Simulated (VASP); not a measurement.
**Geometry relaxation, with input and output: Cu (part 2 of 2)**

The same run, continued: Cu (Fm-3m, 1 atom in the cell); Kohn-Sham DFT of a periodic cell, PBE, VASP PAW PBE potentials, recommended, no spin polarisation (VASP 6.6.1); cutoff 250 eV, 20×20×20 k-mesh, Gaussian smearing of 0.1 eV. The structure derives from an entry of the Crystallography Open Database.

Geometry of the input (Å; fractional positions):
```
0.0000  1.8075  1.8075
1.8075  0.0000  1.8075
1.8075  1.8075  0.0000
Cu 0.0000  0.0000  0.0000
```

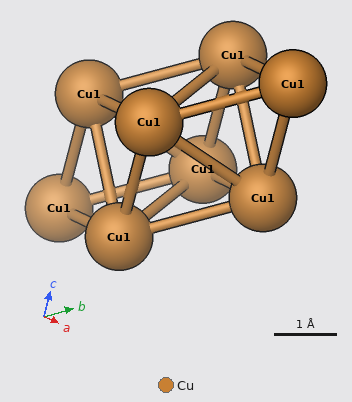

The geometry at step 3, counting from 0 (ball-and-stick view of the cell of the calculation, seen slightly off an axis; atoms are numbered from 1 in the order of the input).

Parts of OUTCAR, continued
```
--------------------------------------- Ionic step        2  -------------------------------------------

 number of electron      10.9999968 magnetization

 E-fermi :  14.8089     XC(G=0): -15.5199

 val. band max:       14.7539493378   @ k =  -0.2000   0.3000   0.1000
 cond. band min:      14.8742270405   @ k =   0.5000   0.3000   0.1500
 fundamental gap:      0.1202777027
 Fermi energy:        14.8088814752

 k-point     1 :       0.0000    0.0000    0.0000
  band No.  band energies     occupation
      1       1.3004      2.00000
      2       9.7303      2.00000
      3       9.7303      2.00000
      4       9.7303      2.00000
      5      11.3624      2.00000
      6      11.3624      2.00000
      7      40.4227      0.00000
      8      46.8142      0.00000
      9      46.8142      0.00000

 k-point     2 :       0.0500    0.0000    0.0000
  band No.  band energies     occupation
      1       1.4274      2.00000
      2       9.6885      2.00000
      3       9.7637      2.00000
      4       9.7637      2.00000
      5      11.3465      2.00000
      6      11.3465      2.00000
      7      40.2492      0.00000
      8      45.2095      0.00000
      9      46.6335      0.00000

 k-point     3 :       0.1000    0.0000    0.0000
  band No.  band energies     occupation
      1       1.8025      2.00000
      2       9.5729      2.00000
      3       9.8532      2.00000
      4       9.8532      2.00000
      5      11.3100      2.00000
      6      11.3100      2.00000
      7      39.3295      0.00000
      8      43.0911      0.00000
      9      46.2210      0.00000

 k-point     4 :       0.1500    0.0000    0.0000
  band No.  band energies     occupation
      1       2.4071      2.00000
      2       9.4135      2.00000
      3       9.9632      2.00000
      4       9.9632      2.00000
      5      11.2881      2.00000
      6      11.2881      2.00000
      7      37.0996      0.00000
      8      42.0578      0.00000
      9      45.7617      0.00000

 k-point     5 :       0.2000    0.0000    0.0000
  band No.  band energies     occupation
      1       3.2030      2.00000
      2       9.2610      2.00000
      3      10.0345      2.00000
      4      10.0345      2.00000
      5      11.3385      2.00000
      6      11.3385      2.00000
      7      34.2615      0.00000
      8      41.4911      0.00000
      9      45.3449      0.00000

 [... the levels of 18 k-points are left out ...]

 k-point    24 :      -0.3500    0.0500    0.0000
  band No.  band energies     occupation
      1       5.9372      2.00000
      2       9.7478      2.00000
      3       9.8331      2.00000
      4       9.9613      2.00000
      5      11.9626      2.00000
      6      12.4681      2.00000
      7      25.1728      0.00000
      8      38.8314      0.00000
      9      42.9160      0.00000

 [... further k-points ...]

------------------------ aborting loop because EDIFF is reached ----------------------------------------

  FORCE on cell =-STRESS in cart. coord.  units (eV):
  Direction    XX          YY          ZZ          XY          YZ          ZX
  --------------------------------------------------------------------------------------
  -------------------------------------------------------------------------------------
  Total        9.4213027      9.4213027      9.4213027      0.0000000      0.0000000     -0.0000000
  in kB     1989.3672691   1989.3672691   1989.3672691      0.0000000      0.0000000     -0.0000000
  external PRESSURE =    1989.3672691 kB  Pullay stress =       0.0000000 kB

 VOLUME and BASIS-vectors are now :
 -----------------------------------------------------------------------------
  energy-cutoff  :      250.00
  volume of cell :        7.59
      direct lattice vectors                 reciprocal lattice vectors
     0.000000000  1.559644165  1.559644165    -0.320585946  0.320585946  0.320585946
     1.559644165 -0.000000000  1.559644165     0.320585946 -0.320585946  0.320585946
     1.559644165  1.559644165  0.000000000     0.320585946  0.320585946 -0.320585946

 POSITION                                       TOTAL-FORCE (eV/Angst)
 -----------------------------------------------------------------------------------
      0.00000      0.00000      0.00000        -0.000000      0.000000     -0.000000
 -----------------------------------------------------------------------------------
    total drift:                               -0.000000     -0.000000     -0.000000

  FREE ENERGIE OF THE ION-ELECTRON SYSTEM (eV)
  ---------------------------------------------------
  free  energy   TOTEN  =        -2.2220663087 eV

  energy  without entropy=       -2.2211579058  energy(sigma->0) =       -2.22161211

--------------------------------------- Ionic step        3  -------------------------------------------

 number of electron      11.0000035 magnetization

------------------------ aborting loop because EDIFF is reached ----------------------------------------

  FORCE on cell =-STRESS in cart. coord.  units (eV):
  Direction    XX          YY          ZZ          XY          YZ          ZX
  --------------------------------------------------------------------------------------
  -------------------------------------------------------------------------------------
  Total       -0.1522167     -0.1522167     -0.1522167      0.0000000      0.0000000      0.0000000
  in kB      -22.6822332    -22.6822332    -22.6822332      0.0000000      0.0000000      0.0000000
  external PRESSURE =     -22.6822332 kB  Pullay stress =       0.0000000 kB

 VOLUME and BASIS-vectors are now :
 -----------------------------------------------------------------------------
  energy-cutoff  :      250.00
  volume of cell :       10.75
      direct lattice vectors                 reciprocal lattice vectors
     0.000000000  1.751804761  1.751804761    -0.285419934  0.285419934  0.285419934
     1.751804761 -0.000000000  1.751804761     0.285419934 -0.285419934  0.285419934
     1.751804761  1.751804761  0.000000000     0.285419934  0.285419934 -0.285419934

 POSITION                                       TOTAL-FORCE (eV/Angst)
 -----------------------------------------------------------------------------------
      0.00000      0.00000      0.00000        -0.000000     -0.000000     -0.000000
 -----------------------------------------------------------------------------------
    total drift:                               -0.000000     -0.000000     -0.000000

  FREE ENERGIE OF THE ION-ELECTRON SYSTEM (eV)
  ---------------------------------------------------
  free  energy   TOTEN  =        -3.7461740937 eV

  energy  without entropy=       -3.7449481534  energy(sigma->0) =       -3.74556112

--------------------------------------- Ionic step        4  -------------------------------------------

 number of electron      11.0000047 magnetization

------------------------ aborting loop because EDIFF is reached ----------------------------------------

  FORCE on cell =-STRESS in cart. coord.  units (eV):
  Direction    XX          YY          ZZ          XY          YZ          ZX
  --------------------------------------------------------------------------------------
  -------------------------------------------------------------------------------------
  Total       -0.0176286     -0.0176286     -0.0176286      0.0000000     -0.0000000      0.0000000
  in kB       -2.6406788     -2.6406788     -2.6406788      0.0000000     -0.0000000      0.0000000
  external PRESSURE =      -2.6406788 kB  Pullay stress =       0.0000000 kB

 VOLUME and BASIS-vectors are now :
 -----------------------------------------------------------------------------
  energy-cutoff  :      250.00
  volume of cell :       10.70
      direct lattice vectors                 reciprocal lattice vectors
     0.000000000  1.748749453  1.748749453    -0.285918603  0.285918603  0.285918603
     1.748749453 -0.000000000  1.748749453     0.285918603 -0.285918603  0.285918603
     1.748749453  1.748749453  0.000000000     0.285918603  0.285918603 -0.285918603

 POSITION                                       TOTAL-FORCE (eV/Angst)
 -----------------------------------------------------------------------------------
      0.00000      0.00000      0.00000        -0.000000     -0.000000      0.000000
 -----------------------------------------------------------------------------------
    total drift:                               -0.000000     -0.000000     -0.000000

  FREE ENERGIE OF THE ION-ELECTRON SYSTEM (eV)
  ---------------------------------------------------
  free  energy   TOTEN  =        -3.7466332032 eV

  energy  without entropy=       -3.7454084218  energy(sigma->0) =       -3.74602081

--------------------------------------- Ionic step        5  -------------------------------------------

 number of electron      11.0000052 magnetization

------------------------ aborting loop because EDIFF is reached ----------------------------------------

  FORCE on cell =-STRESS in cart. coord.  units (eV):
  Direction    XX          YY          ZZ          XY          YZ          ZX
  --------------------------------------------------------------------------------------
  -------------------------------------------------------------------------------------
  Total        0.0347443      0.0347443      0.0347443      0.0000000     -0.0000000      0.0000000
  in kB        5.2150354      5.2150354      5.2150354      0.0000000     -0.0000000      0.0000000
  external PRESSURE =       5.2150354 kB  Pullay stress =       0.0000000 kB

 VOLUME and BASIS-vectors are now :
 -----------------------------------------------------------------------------
  energy-cutoff  :      250.00
  volume of cell :       10.67
      direct lattice vectors                 reciprocal lattice vectors
     0.000000000  1.747574441  1.747574441    -0.286110845  0.286110845  0.286110845
     1.747574441 -0.000000000  1.747574441     0.286110845 -0.286110845  0.286110845
     1.747574441  1.747574441  0.000000000     0.286110845  0.286110845 -0.286110845

 POSITION                                       TOTAL-FORCE (eV/Angst)
 -----------------------------------------------------------------------------------
      0.00000      0.00000      0.00000         0.000000     -0.000000      0.000000
 -----------------------------------------------------------------------------------
    total drift:                               -0.000000     -0.000000     -0.000000

  FREE ENERGIE OF THE ION-ELECTRON SYSTEM (eV)
  ---------------------------------------------------
  free  energy   TOTEN  =        -3.7466189271 eV

  energy  without entropy=       -3.7453947509  energy(sigma->0) =       -3.74600684

--------------------------------------- Ionic step        6  -------------------------------------------

 number of electron      11.0000042 magnetization

------------------------ aborting loop because EDIFF is reached ----------------------------------------

  FORCE on cell =-STRESS in cart. coord.  units (eV):
  Direction    XX          YY          ZZ          XY          YZ          ZX
  --------------------------------------------------------------------------------------
  -------------------------------------------------------------------------------------
  Total       -0.0771937     -0.0771937     -0.0771937      0.0000000      0.0000000      0.0000000
  in kB      -11.5373027    -11.5373027    -11.5373027      0.0000000      0.0000000      0.0000000
  external PRESSURE =     -11.5373027 kB  Pullay stress =       0.0000000 kB

 VOLUME and BASIS-vectors are now :
 -----------------------------------------------------------------------------
  energy-cutoff  :      250.00
  volume of cell :       10.72
      direct lattice vectors                 reciprocal lattice vectors
     0.000000000  1.750059452  1.750059452    -0.285704580  0.285704580  0.285704580
     1.750059452 -0.000000000  1.750059452     0.285704580 -0.285704580  0.285704580
     1.750059452  1.750059452  0.000000000     0.285704580  0.285704580 -0.285704580

 POSITION                                       TOTAL-FORCE (eV/Angst)
 -----------------------------------------------------------------------------------
      1.75006      3.50012      1.75006         0.000000      0.000000      0.000000
 -----------------------------------------------------------------------------------
    total drift:                                0.000000      0.000000      0.000000

  FREE ENERGIE OF THE ION-ELECTRON SYSTEM (eV)
  ---------------------------------------------------
  free  energy   TOTEN  =        -3.7465242145 eV

  energy  without entropy=       -3.7452988553  energy(sigma->0) =       -3.74591153

--------------------------------------- Ionic step        7  -------------------------------------------

 number of electron      11.0000049 magnetization

 Free energy of the ion-electron system (eV)
  ---------------------------------------------------
  ext. energy  EPLUGINS =         0.00000000
  ---------------------------------------------------
  free energy    TOTEN  =        -3.74664028 eV

  energy without entropy =       -3.74541571  energy(sigma->0) =       -3.74602800

 E-fermi :   8.8614     XC(G=0): -13.3056

 val. band max:        8.8530867993   @ k =  -0.4500   0.1000   0.0000
 cond. band min:       8.8765874369   @ k =   0.5000   0.2500   0.1000
 fundamental gap:      0.0235006376
 Fermi energy:         8.8613791804

 k-point     1 :       0.0000    0.0000    0.0000
  band No.  band energies     occupation
      1      -1.2447      2.00000
      2       5.5164      2.00000
      3       5.5164      2.00000
      4       5.5164      2.00000
      5       6.4655      2.00000
      6       6.4655      2.00000
      7      32.3080      0.00000
      8      35.7233      0.00000
      9      35.7234      0.00000

 k-point     2 :       0.0500    0.0000    0.0000
  band No.  band energies     occupation
      1      -1.1466      2.00000
      2       5.4945      2.00000
      3       5.5367      2.00000
      4       5.5367      2.00000
      5       6.4576      2.00000
      6       6.4576      2.00000
      7      31.9033      0.00000
      8      34.3397      0.00000
      9      35.4158      0.00000

 k-point     3 :       0.1000    0.0000    0.0000
  band No.  band energies     occupation
      1      -0.8554      2.00000
      2       5.4342      2.00000
      3       5.5912      2.00000
      4       5.5912      2.00000
      5       6.4399      2.00000
      6       6.4399      2.00000
      7      30.0841      0.00000
      8      33.3619      0.00000
      9      34.8162      0.00000

 k-point     4 :       0.1500    0.0000    0.0000
  band No.  band energies     occupation
      1      -0.3806      2.00000
      2       5.3429      2.00000
      3       5.6623      2.00000
      4       5.6623      2.00000
      5       6.4408      2.00000
      6       6.4408      2.00000
      7      27.4805      0.00000
      8      33.0271      0.00000
      9      34.2170      0.00000

 k-point     5 :       0.2000    0.0000    0.0000
  band No.  band energies     occupation
      1       0.2580      2.00000
      2       5.2685      2.00000
      3       5.7056      2.00000
      4       5.7056      2.00000
      5       6.4750      2.00000
      6       6.4750      2.00000
      7      24.8032      0.00000
      8      32.7042      0.00000
      9      33.6989      0.00000

 [... the levels of 18 k-points are left out ...]

 k-point    24 :      -0.3500    0.0500    0.0000
  band No.  band energies     occupation
      1       2.7657      2.00000
      2       5.5490      2.00000
      3       5.6057      2.00000
      4       5.7137      2.00000
      5       6.8439      2.00000
      6       7.1569      2.00000
      7      16.7834      0.00000
      8      29.8232      0.00000
      9      32.2390      0.00000

 [... further k-points ...]

------------------------ aborting loop because EDIFF is reached ----------------------------------------

  FORCE on cell =-STRESS in cart. coord.  units (eV):
  Direction    XX          YY          ZZ          XY          YZ          ZX
  --------------------------------------------------------------------------------------
  -------------------------------------------------------------------------------------
  Total        0.0014817      0.0014817      0.0014817      0.0000000     -0.0000000      0.0000000
  in kB        0.2221194      0.2221194      0.2221194      0.0000000     -0.0000000      0.0000000
  external PRESSURE =       0.2221194 kB  Pullay stress =       0.0000000 kB

 VOLUME and BASIS-vectors are now :
 -----------------------------------------------------------------------------
  energy-cutoff  :      250.00
  volume of cell :       10.69
      direct lattice vectors                 reciprocal lattice vectors
     0.000000000  1.748318452  1.748318452    -0.285989088  0.285989088  0.285989088
     1.748318452 -0.000000000  1.748318452     0.285989088 -0.285989088  0.285989088
     1.748318452  1.748318452  0.000000000     0.285989088  0.285989088 -0.285989088

 POSITION                                       TOTAL-FORCE (eV/Angst)
 -----------------------------------------------------------------------------------
      0.00000     -0.00000      0.00000         0.000000      0.000000      0.000000
 -----------------------------------------------------------------------------------
    total drift:                               -0.000000     -0.000000     -0.000000

  FREE ENERGIE OF THE ION-ELECTRON SYSTEM (eV)
  ---------------------------------------------------
  free  energy   TOTEN  =        -3.7466402820 eV

  energy  without entropy=       -3.7454157125  energy(sigma->0) =       -3.74602800

 reached required accuracy - stopping structural energy minimisation
```

CONTCAR
```
Cu
   1.00000000000000
     0.0000000000000000    1.7483184523083783    1.7483184523083783
     1.7483184523083783   -0.0000000000000000    1.7483184523083783
     1.7483184523083783    1.7483184523083783    0.0000000000000000
  Cu
     1
Direct
     0.0000000000000000    0.0000000000000000    0.0000000000000000

  0.00000000E+00  0.00000000E+00  0.00000000E+00
```

Trajectory as extended XYZ (Å, eV, eV/Å), 7 frames, from step=0 to step=6
```
1
Lattice="0.0000 1.8075 1.8075 1.8075 0.0000 1.8075 1.8075 1.8075 0.0000" Properties=species:S:1:pos:R:3:forces:R:3 step=0 energy=-3.60938
Cu    0.0000    0.0000    0.0000    0.0000   0.0000   0.0000
1
Lattice="0.0000 1.5596 1.5596 1.5596 -0.0000 1.5596 1.5596 1.5596 0.0000" Properties=species:S:1:pos:R:3:forces:R:3 step=1 energy=-2.22207
Cu    0.0000    0.0000    0.0000    0.0000   0.0000   0.0000
1
Lattice="0.0000 1.7518 1.7518 1.7518 -0.0000 1.7518 1.7518 1.7518 0.0000" Properties=species:S:1:pos:R:3:forces:R:3 step=2 energy=-3.74617
Cu    0.0000    0.0000    0.0000    0.0000   0.0000   0.0000
1
Lattice="0.0000 1.7487 1.7487 1.7487 -0.0000 1.7487 1.7487 1.7487 0.0000" Properties=species:S:1:pos:R:3:forces:R:3 step=3 energy=-3.74663
Cu    0.0000    0.0000    0.0000    0.0000   0.0000   0.0000
1
Lattice="0.0000 1.7476 1.7476 1.7476 -0.0000 1.7476 1.7476 1.7476 0.0000" Properties=species:S:1:pos:R:3:forces:R:3 step=4 energy=-3.74662
Cu    0.0000    0.0000    0.0000    0.0000   0.0000   0.0000
1
Lattice="0.0000 1.7501 1.7501 1.7501 -0.0000 1.7501 1.7501 1.7501 0.0000" Properties=species:S:1:pos:R:3:forces:R:3 step=5 energy=-3.74652
Cu    1.7501    3.5001    1.7501    0.0000   0.0000   0.0000
1
Lattice="0.0000 1.7483 1.7483 1.7483 -0.0000 1.7483 1.7483 1.7483 0.0000" Properties=species:S:1:pos:R:3:forces:R:3 step=6 energy=-3.74664
Cu    0.0000    0.0000    0.0000    0.0000   0.0000   0.0000
```

Time and hardware: the PBE cell relaxation behind this took 43 s (wall time) on one MPI rank of Intel Xeon Platinum 8375C (Ice Lake). The command was `mpirun -np 1 vasp_std > vasp.out`. The host was shared with other jobs, which can slow a run.

Checking the settings:

There is a fault in the input of the VASP run above. ENCUT = 250 eV lies below the default cutoff (ENMAX) of the Cu potential. An incomplete basis shows most in the stress, where it acts as a false pressure (Pulay stress), and so also in a relaxed cell. The usual choice for stresses is about 1.3 times the largest ENMAX.

So the calculation was run again with this line in the INCAR, all else as before:

```
ENCUT = 390
```

|  | first run | second run |
| --- | --- | --- |
| relaxed volume per atom (Å³) | 10.69 | 11.95 |
| relaxed length of the first cell vector (Å) | 2.472 | 2.566 |

With the change the relaxed volume per atom grows by 1.26 Å³ (12 %). As far as this setting goes, the second run's values are the better ones. The other settings and the input cell are as before, and weren't tested.

Both runs used VASP 6.6.1, the later one in a build with local bug fixes that don't change this comparison. The second took 14 s on one core of an Intel Xeon 6975P-C, on a shared host.
